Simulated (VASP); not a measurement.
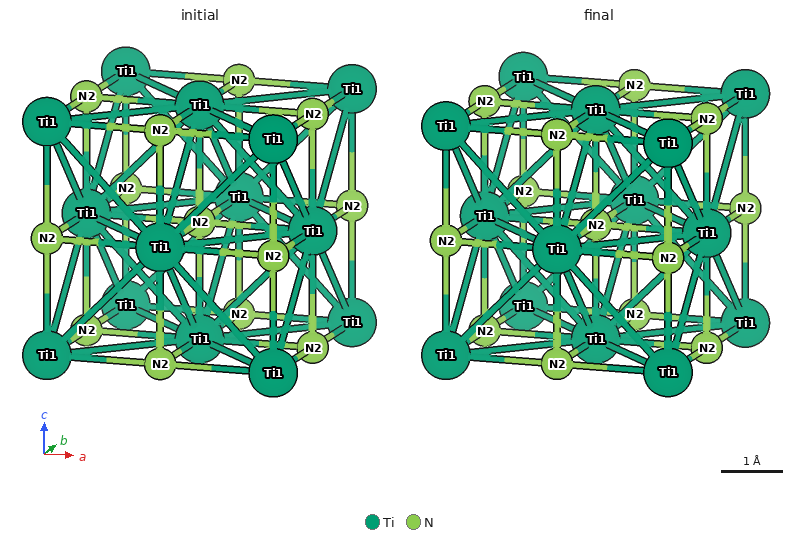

The structure of a crystal of TiN (set up in Fm-3m) before (left) and after (right) a relaxation, at one scale.

The picture is a ball-and-stick view of the conventional cell (4 times the calculation's cell), seen slightly off an axis. Lengths and directions refer to the drawn axes.

The run lets cell and atoms move.

Level of theory: VASP, Kohn-Sham DFT of a periodic cell, PBE, VASP PAW PBE potentials, recommended.

The input:
```
SYSTEM = TiN
PREC = Accurate
ENCUT = 200
EDIFF = 1E-7
ISMEAR = 0
SIGMA = 0.02
LREAL = .False.
LASPH = .True.
NELM = 100
ALGO = Fast
ISIF = 3
LWAVE = .False.
LCHARG = .False.
GGA = PE
IBRION = 2
NSW = 80
EDIFFG = -0.002
```

Run as
```bash
cat potpaw_PBE.64/Ti_sv/POTCAR potpaw_PBE.64/N/POTCAR > POTCAR
mpirun -np 1 vasp_std > vasp.out
```

What changed between the two?

Answer. After 7 geometry steps the energy has fallen by 67.0 meV per atom. All forces vanish by symmetry, so only the cell relaxes. Pressure: −47.73 GPa at the start and 0.01 GPa at the end. No atom moves by more than 0.005 Å relative to the cell. The volume changes by −5.5 %, with a = b = c 3.990 → 3.915 Å (−1.9 %). Near-neighbour distances that change, for instance: Ti1–Ti1 2.821 → 2.769 Å, Ti1–N2 1.995 → 1.958 Å. The space group stays Fm-3m (No. 225). At step 1 the optimiser overshot: the energy rose above the start, and later steps came back.

Cost: the PBE cell relaxation behind this (2 atoms in its input) needed 1.8 min of wall time on one MPI rank of AMD EPYC 7R13 (Zen 3). The host was shared with other jobs.

Refining the calculation:

A setting needs another look in the VASP run above. ENCUT = 200 eV lies below the default cutoff (ENMAX) of the N potential. An incomplete basis shows most in the stress, where it acts as a false pressure (Pulay stress), and so also in a relaxed cell. The usual choice for stresses is about 1.3 times the largest ENMAX.

The run was repeated with this line in the INCAR, all else as before:

```
ENCUT = 520
```

|  | first run | second run |
| --- | --- | --- |
| relaxed volume per atom (Å³) | 7.50 | 9.56 |
| relaxed length of the first cell vector (Å) | 2.769 | 3.002 |

With the change the relaxed volume per atom grows by 2.06 Å³ (27 %). As far as this setting goes, the second run's values are the better ones. But the second run ends far from its input cell, whose plane waves it kept, so it should be relaxed again from there. The other settings and the input cell are as before, and weren't tested. The table's cell vectors are those of the input file, which needn't be the axes named or drawn above.

Both runs used VASP 6.6.1, the later one in a build with local bug fixes that don't change this comparison. The second took 6.1 min on one core of an Intel Xeon 6975P-C, on a shared host.
